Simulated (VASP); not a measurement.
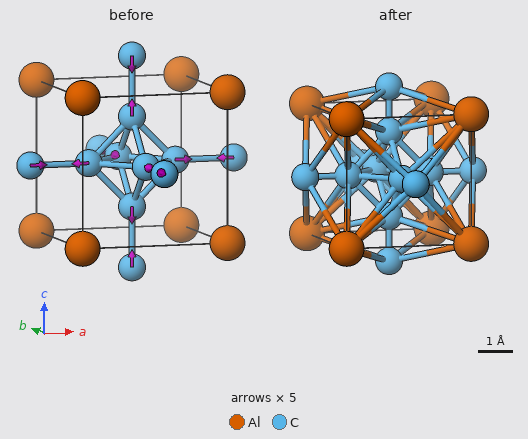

The structure of a crystal of AlC6 (a generated structure, set up in Pm-3m) before (left) and after (right) a relaxation, at one scale. The purple arrows give the displacements (the part carried along by the change of the cell is left out), 5 times their true length.

The picture is a ball-and-stick view of the cell of the calculation, seen slightly off an axis.

The run lets cell and atoms move.

Level of theory: Kohn-Sham DFT of a periodic cell, PBE, VASP PAW PBE potentials, recommended (VASP 6.6.1).

Input
```
SYSTEM = AlC6
  PREC = Accurate
  ENCUT = 600
  EDIFF = 1E-6
  ISMEAR = 0
  SIGMA = 0.1
  LREAL = .FALSE.
  LASPH = .TRUE.
  NELM = 100
  ALGO = Fast
  ISIF = 3
  LWAVE = .FALSE.
  LCHARG = .FALSE.
  GGA = PE
  IBRION = 2
  NSW = 90
  EDIFFG = -0.04
```

Launched with:
```bash
cat potpaw_PBE.64/Al/POTCAR potpaw_PBE.64/C/POTCAR > POTCAR
mpirun -np 1 vasp_std > vasp.out
```

**What changed between the two?**

After 18 geometry steps the energy has fallen by 787 meV per atom. The largest force component goes from 0.47 to 0.0061 eV/Å. The pressure goes from −18.91 to 0.02 GPa. The largest moves relative to the cell, 0.11 Å, are those of C atoms. Al stays in place. Cell: a = b = c 4.533 → 3.896 Å (−14.1 %). Volume −36.5 %. Some distances before and after: Al–C 3.333 → 2.836 Å, C–C 1.828 → 1.349 Å, C–C 1.912 → 1.801 Å. The space group stays Pm-3m (No. 221). At step 2 the optimiser overshot: the energy rose above the start, and later steps came back. The volume changes by over a tenth within one run on a fixed set of plane waves, so the end point should be relaxed again from the new cell. It ran on 1 thread of Intel(R) Xeon(R) Platinum 8559C (Emerald Rapids), with other jobs on the host.

Limits of the set-up: layers or molecules are held without a dispersion correction, so any spacing between them is unreliable.

Run time: the PBE cell relaxation behind this (7 atoms in its input) needed 3.1 min of wall time on one MPI rank of Intel Xeon Platinum 8559C (Emerald Rapids). The machine was shared with other jobs.

Refining the calculation:

There is a warning in the output of the VASP run above:

```
Your highest band is occupied at some k-points! Unless you are
performing a calculation for an insulator or semiconductor, without
unoccupied bands, you have included TOO FEW BANDS!! Please increase
the parameter NBANDS in file INCAR to ensure that the highest band
is unoccupied at all k-points. It is always recommended to include
a few unoccupied bands to accelerate the convergence of
molecular-dynamics runs (even for insulators or semiconductors),
since the presence of unoccupied bands improves wavefunction
prediction and helps to suppress 'band-crossings'.
```

With 17 bands the highest one wasn't always empty. A run without an empty band can't tell whether further states should be occupied, and if they should, its results are off.

The run was repeated with this line in the INCAR, all else as before:

```
NBANDS = 24
```

The warning no longer appears.

|  | first run | second run |
| --- | --- | --- |
| relaxed length of the first cell vector (Å) | 3.896 | 3.896 |

Here the values hardly move, which could only be known by checking.

Both runs used VASP 6.6.1, the later one in a build with local bug fixes. The second took 142 s on one core of an Intel Xeon 6975P-C, on a shared host.
